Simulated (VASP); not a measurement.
# Workfunction calculation of Al (part 1 of 2)

Al (slab, 9 atoms in the cell), computed with Kohn-Sham DFT of a periodic cell, PBEsol, VASP PAW PBE potentials, recommended, no spin polarisation (VASP 6.6.1).

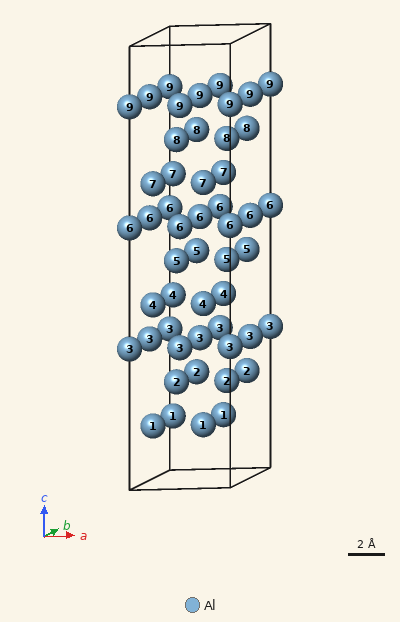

**Figure 1.** The input geometry (spheres-only view of the 2 × 2 repeat of the cell, with the vacuum cut short, seen slightly off an axis; atoms are numbered from 1 in the order of the input).

## INCAR
```
SYSTEM = Al
PREC     = Accurate       ! precision mode
ENCUT    = 520            ! plane-wave cutoff, eV
EDIFF    = 1E-6           ! SCF threshold, eV
ISMEAR   = 0              ! smearing method
SIGMA    = 0.1            ! smearing width, eV
LREAL    = .False.        ! projectors in reciprocal space
LASPH    = .True.         ! aspherical terms in the spheres
NELM     = 80             ! most SCF steps
ALGO     = Normal         ! electronic algorithm
ISIF     = 2              ! what is computed and relaxed
LWAVE    = .False.        ! write WAVECAR
LCHARG   = .True.         ! write CHGCAR
GGA      = PS             ! functional
LELF     = .True.         ! ELF
LVHAR    = .True.       
LVACPOTAV= .True.
```

## KPOINTS
```
Automatic mesh
0
Gamma
  16 16 1
  0 0 0
```

## POSCAR
```
Al
1.0
    2.8609540367      0.0000000000      0.0000000000
    1.4304770183      2.4776588748      0.0000000000
    0.0000000000      0.0000000000     32.6876735131
Al
9
Direct
    0.3333333333      0.3333333333      0.2141480028
    0.6666666667      0.6666666667      0.2856110021
    0.0000000000      0.0000000000      0.3570740014
    0.3333333333      0.3333333333      0.4285370007
    0.6666666667      0.6666666667      0.5000000000
    0.0000000000      0.0000000000      0.5714629993
    0.3333333333      0.3333333333      0.6429259986
    0.6666666667      0.6666666667      0.7143889979
    0.0000000000      0.0000000000      0.7858519972
```

Machine: 1 thread of Intel Xeon (Granite Rapids), 128 GiB of memory available, shared host.

Launched with:
```bash
cat potpaw_PBE.64/Al/POTCAR > POTCAR
mpirun -np 1 vasp_std > vasp.out
```

## OSZICAR
```
N       E                     dE             d eps       ncg     rms          rms(c)
DAV:   1     0.671791724619E+02    0.67179E+02   -0.90683E+03  1080   0.111E+03
DAV:   2    -0.305835554719E+02   -0.97763E+02   -0.94107E+02  1428   0.163E+02
DAV:   3    -0.365495102855E+02   -0.59660E+01   -0.56270E+01  1602   0.355E+01
DAV:   4    -0.368424960908E+02   -0.29299E+00   -0.25598E+00  1734   0.751E+00
DAV:   5    -0.368664146358E+02   -0.23919E-01   -0.22082E-01  1672   0.134E+00    0.438E+00
DAV:   6    -0.390310023472E+02   -0.21646E+01   -0.34656E+01  1500   0.211E+01    0.461E+00
DAV:   7    -0.360668878538E+02    0.29641E+01   -0.30632E+01  1614   0.209E+01    0.243E+00
DAV:   8    -0.360778899973E+02   -0.11002E-01   -0.35594E+00  1334   0.701E+00    0.960E-01
DAV:   9    -0.359978096236E+02    0.80080E-01   -0.48288E-01  1416   0.317E+00    0.452E-01
DAV:  10    -0.359976380263E+02    0.17160E-03   -0.46517E-02  1476   0.108E+00    0.341E-01
DAV:  11    -0.359975972132E+02    0.40813E-04   -0.44101E-03  1558   0.351E-01    0.182E-01
DAV:  12    -0.359964976527E+02    0.10996E-02   -0.28146E-03  1454   0.197E-01    0.115E-01
DAV:  13    -0.359962129934E+02    0.28466E-03   -0.13033E-03  1364   0.161E-01    0.527E-02
DAV:  14    -0.359961363456E+02    0.76648E-04   -0.42523E-04  1384   0.916E-02    0.200E-02
DAV:  15    -0.359961602585E+02   -0.23913E-04   -0.18570E-04  1256   0.526E-02    0.276E-02
DAV:  16    -0.359964478933E+02   -0.28763E-03   -0.92165E-05  1366   0.405E-02    0.296E-02
DAV:  17    -0.359964256225E+02    0.22271E-04   -0.13961E-04  1326   0.475E-02    0.125E-02
DAV:  18    -0.359965544622E+02   -0.12884E-03   -0.12780E-05  1274   0.168E-02    0.917E-03
DAV:  19    -0.359966746888E+02   -0.12023E-03   -0.12070E-05  1186   0.117E-02    0.902E-03
DAV:  20    -0.359966939416E+02   -0.19253E-04   -0.10623E-06   770   0.427E-03    0.277E-03
DAV:  21    -0.359967230139E+02   -0.29072E-04   -0.30088E-06   824   0.447E-03    0.244E-03
DAV:  22    -0.359967245005E+02   -0.14865E-05   -0.18376E-07   730   0.210E-03    0.348E-04
DAV:  23    -0.359967252024E+02   -0.70187E-06   -0.93808E-08   700   0.138E-03
   1 F= -.35996725E+02 E0= -.35990568E+02  d E =-.123149E-01
```

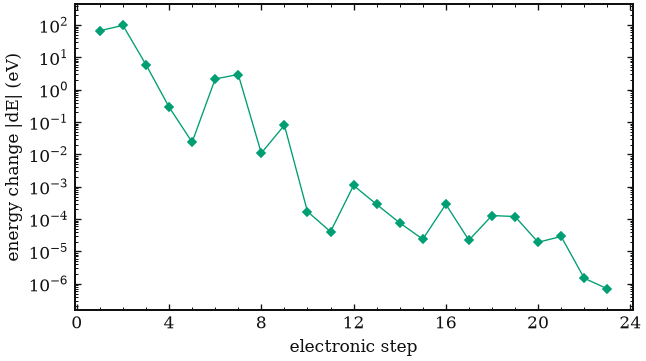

**Figure 2.** Convergence of the self-consistent field: energy change |dE| against the electronic step. It takes 23 electronic steps. The density is held fixed in the first few steps, and dE rises again when its update begins.

## Parts of OUTCAR
```
SYSTEM = Al
   PREC = Accurate
   ENCUT = 520
   EDIFF = 1E-6
   ISMEAR = 0
   LREAL = .False.
   LASPH = .True.
   NELM = 80
   ISIF = 2
   GGA = PS

 ion  position               nearest neighbor table
   1  0.333  0.333  0.214-   2 2.86   2 2.86   2 2.86
   2  0.667  0.667  0.286-   1 2.86   3 2.86   1 2.86   3 2.86   3 2.86   1 2.86
   3  0.000  0.000  0.357-   4 2.86   2 2.86   4 2.86   2 2.86   4 2.86   2 2.86
   4  0.333  0.333  0.429-   5 2.86   3 2.86   5 2.86   3 2.86   3 2.86   5 2.86
   5  0.667  0.667  0.500-   4 2.86   6 2.86   4 2.86   6 2.86   6 2.86   4 2.86
   6  0.000  0.000  0.571-   7 2.86   5 2.86   7 2.86   5 2.86   7 2.86   5 2.86
   7  0.333  0.333  0.643-   8 2.86   6 2.86   8 2.86   6 2.86   6 2.86   8 2.86
   8  0.667  0.667  0.714-   7 2.86   9 2.86   7 2.86   9 2.86   9 2.86   7 2.86
   9  0.000  0.000  0.786-   8 2.86   8 2.86   8 2.86

  LATTYP: Found a hexagonal cell.
 ALAT       =     2.8609540366
 C/A-ratio  =    11.4254451817

  Lattice vectors:

 A1 = (  -1.4304770183,  -2.4776588748,   0.0000000000)
 A2 = (   2.8609540367,   0.0000000000,   0.0000000000)
 A3 = (   0.0000000000,   0.0000000000,  32.6876735131)

Analysis of symmetry for initial positions (statically):
=====================================================================
 Subroutine PRICEL returns:
 Original cell was already a primitive cell.

 Routine SETGRP: Setting up the symmetry group for a
 hexagonal supercell.

 Subroutine GETGRP returns: Found 12 space group operations
 (whereof  6 operations were pure point group operations)
 out of a pool of 24 trial point group operations.

The static configuration has the point symmetry C_3v.
 The point group associated with its full space group is D_3d.

Analysis of symmetry for dynamics (positions and initial velocities):
=====================================================================
 Subroutine PRICEL returns:
 Original cell was already a primitive cell.

 Routine SETGRP: Setting up the symmetry group for a
 hexagonal supercell.

 Subroutine GETGRP returns: Found 12 space group operations
 (whereof  6 operations were pure point group operations)
 out of a pool of 24 trial point group operations.

The dynamic configuration has the point symmetry C_3v.
 The point group associated with its full space group is D_3d.

 Subroutine INISYM returns: Found 12 space group operations
 (whereof  6 operations are pure point group operations),
 and found     1 'primitive' translations

----------------------------------------------------------------------------------------

                                     Primitive cell

  volume of cell :     231.7055

  direct lattice vectors                    reciprocal lattice vectors
     2.860954037  0.000000000  0.000000000     0.349533752 -0.201803406  0.000000000
     1.430477018  2.477658875  0.000000000     0.000000000  0.403606812  0.000000000
     0.000000000  0.000000000 32.687673513     0.000000000  0.000000000  0.030592572

  length of vectors
     2.860954037  2.860954037 32.687673513     0.403606812  0.403606812  0.030592572

  position of ions in fractional coordinates (direct lattice)
     0.333333333  0.333333333  0.214148003
     0.666666667  0.666666667  0.285611002
     0.000000000  0.000000000  0.357074001
     0.333333333  0.333333333  0.428537001
     0.666666667  0.666666667  0.500000000
     0.000000000  0.000000000  0.571462999
     0.333333333  0.333333333  0.642925999
     0.666666667  0.666666667  0.714388998
     0.000000000  0.000000000  0.785851997

  ion indices of the primitive-cell ions
   primitive index   ion index
                 1           1
                 2           2
                 3           3
                 4           4
                 5           5
                 6           6
                 7           7
                 8           8
                 9           9

----------------------------------------------------------------------------------------

 KPOINTS: Automatic mesh

Automatic generation of k-mesh.
 Grid dimensions read from file:
 generate k-points for:   16   16    1

 Generating k-lattice:

  Cartesian coordinates                     Fractional coordinates (reciprocal lattice)
     0.021845860 -0.012612713  0.000000000     0.062500000  0.000000000  0.000000000
     0.000000000  0.025225426  0.000000000     0.000000000  0.062500000  0.000000000
     0.000000000  0.000000000  0.030592572     0.000000000  0.000000000  1.000000000

  Length of vectors
     0.025225426  0.025225426  0.030592572

  Shift w.r.t. Gamma in fractional coordinates (k-lattice)
     0.000000000  0.000000000  0.000000000

 Subroutine IBZKPT returns following result:
 ===========================================

 Found     30 irreducible k-points:

 Following reciprocal coordinates:
            Coordinates               Weight
  0.000000  0.000000  0.000000      1.000000
  0.062500  0.000000  0.000000      6.000000
  0.125000  0.000000  0.000000      6.000000
  0.187500  0.000000  0.000000      6.000000
  0.250000  0.000000  0.000000      6.000000
  0.312500  0.000000  0.000000      6.000000
  0.375000  0.000000  0.000000      6.000000
  0.437500  0.000000  0.000000      6.000000
  0.500000  0.000000  0.000000      3.000000
  0.125000  0.062500  0.000000      6.000000
  0.187500  0.062500  0.000000     12.000000
  0.250000  0.062500  0.000000     12.000000
  0.312500  0.062500  0.000000     12.000000
  0.375000  0.062500  0.000000     12.000000
  0.437500  0.062500  0.000000     12.000000
  0.500000  0.062500  0.000000     12.000000
  0.250000  0.125000  0.000000      6.000000
  0.312500  0.125000  0.000000     12.000000
  0.375000  0.125000  0.000000     12.000000
  0.437500  0.125000  0.000000     12.000000
  0.500000  0.125000  0.000000     12.000000
 -0.437500  0.125000  0.000000      6.000000
  0.375000  0.187500  0.000000      6.000000
  0.437500  0.187500  0.000000     12.000000
 [... further k-points ...]
```

(Continued in part 2 of 2.)

Time and hardware: the VASP run behind this needed 2.3 min (wall time) on one MPI rank of Intel Xeon 6975P-C (Granite Rapids). The machine was shared with other jobs, which can slow a run.

Refining the calculation:

The output of the VASP run above holds a warning:

```
Your highest band is occupied at some k-points! Unless you are
performing a calculation for an insulator or semiconductor, without
unoccupied bands, you have included TOO FEW BANDS!! Please increase
the parameter NBANDS in file INCAR to ensure that the highest band
is unoccupied at all k-points. It is always recommended to include
a few unoccupied bands to accelerate the convergence of
molecular-dynamics runs (even for insulators or semiconductors),
since the presence of unoccupied bands improves wavefunction
prediction and helps to suppress 'band-crossings'.
```

With 18 bands the highest one wasn't always empty. A run without an empty band can't tell whether further states should be occupied, and if they should, its results are off.

So the calculation was run again with this line in the INCAR, all else as before:

```
NBANDS = 26
```

The warning no longer appears.

|  | first run | second run |
| --- | --- | --- |
| energy per atom, σ → 0 (eV) | -3.9990 | -3.9990 |

Here the values hardly move, which could only be known by checking.

Both runs used VASP 6.6.1, the later one in a build with local bug fixes. The second took 254 s on one core of an Intel Xeon 6975P-C, on a shared host.
